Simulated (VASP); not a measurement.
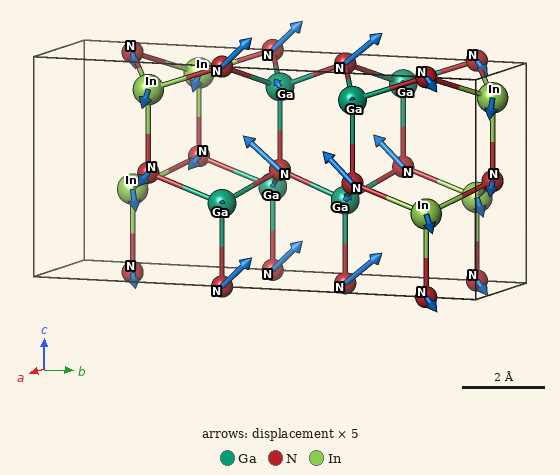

A relaxation of an interface cell of composition InGaN₂. The starting structure is drawn; blue arrows show the displacements (the part carried along by the change of the cell is left out), 5 times their true length.

The picture is a ball-and-stick view of the cell of the calculation, reduced to other axes (origin shifted), seen slightly off an axis. Lengths and directions refer to the drawn axes.

The run lets the atoms and part of the cell move.

Method: Kohn-Sham DFT of a periodic cell, LDA, VASP PAW LDA potentials, recommended in VASP.

The input:
```
PREC = Accurate
ENCUT = 220
EDIFF = 1E-7
ISMEAR = 0
SIGMA = 0.05
LREAL = False
LASPH = True
NELM = 100
ALGO = Normal
ISIF = 3
LWAVE = False
LCHARG = False
GGA = CA
IBRION = 2
NSW = 60
EDIFFG = -0.02
LATTICE_CONSTRAINTS = .FALSE. .FALSE. .TRUE.
KPAR = 2
```

Run as
```bash
cat potpaw_LDA.64/Ga_d/POTCAR potpaw_LDA.64/N/POTCAR potpaw_LDA.64/In_d/POTCAR > POTCAR
mpirun -np 8 vasp_std > vasp.out
```

Q: Which element moves most?

A: Nitrogen: up to 0.26 Å, against 0.12 Å for indium.

Q: Describe the change and its energy.

A: The largest moves relative to the cell, 0.26 Å, are those of N atoms. By element the largest moves are N 0.26 Å, In 0.12 Å, Ga 0.05 Å. The drawn cell changes as follows: a unchanged at 3.370 Å, b 11.718 → 10.163 Å (−13.3 %), c unchanged at 5.460 Å; the volume changes by −13.3 %. Among the contacts that change: In–N 2.276 → 2.043 Å, Ga–N 2.063 → 1.848 Å, Ga–N 2.064 → 1.936 Å, In–N 2.114 → 2.023 Å. Among the angles between lasting bonds that change: Ga–N–In 107.5° → 94.7°, Ga–N–Ga 106.4° → 94.8°, N–Ga–N 106.4° → 95.4°. Over 32 geometry steps the energy falls by 6.651 eV per cell of the calculation. The largest force component goes from 1.6 to 0.013 eV/Å. Pressure: −65.55 GPa at the start and −31.72 GPa at the end. At step 1 the optimiser overshot: the energy rose above the start, and later steps came back. The volume changes by over a tenth within one run on a fixed set of plane waves, so the end point should be relaxed again from the new cell.

Cost: the LDA cell relaxation behind this (16 atoms in its input) needed 2.7 min (wall time) on 8 MPI ranks of AMD EPYC 7R13 (Zen 3). The host was shared with other jobs, which can slow a run.

Refining the calculation:

There is a fault in the input of the VASP run above. ENCUT = 220 eV lies below the default cutoff (ENMAX) of the N potential. An incomplete basis shows most in the stress, where it acts as a false pressure (Pulay stress), and so also in a relaxed cell. The usual choice for stresses is about 1.3 times the largest ENMAX.

The run was repeated with this line in the INCAR, all else as before:

```
ENCUT = 520
```

|  | first run | second run |
| --- | --- | --- |
| relaxed volume per atom (Å³) | 11.69 | 13.24 |
| relaxed length of the third cell vector (Å) | 10.163 | 11.514 |
| gap on the k mesh (eV) | 0.21 | 0.44 |

With the change the relaxed volume per atom grows by 1.55 Å³ (13 %) and the gap rises by 0.23 eV. As far as this setting goes, the second run's values are the better ones. The other settings and the input cell are as before, and weren't tested. The table's cell vectors are those of the input file, which needn't be the axes named or drawn above. Both runs hold part of the cell fixed (LATTICE_CONSTRAINTS).

Both runs used VASP 6.6.1, the later one in a build with local bug fixes that don't change this comparison. The second took 16 min on one core of an Intel Xeon 6975P-C, on a shared host.
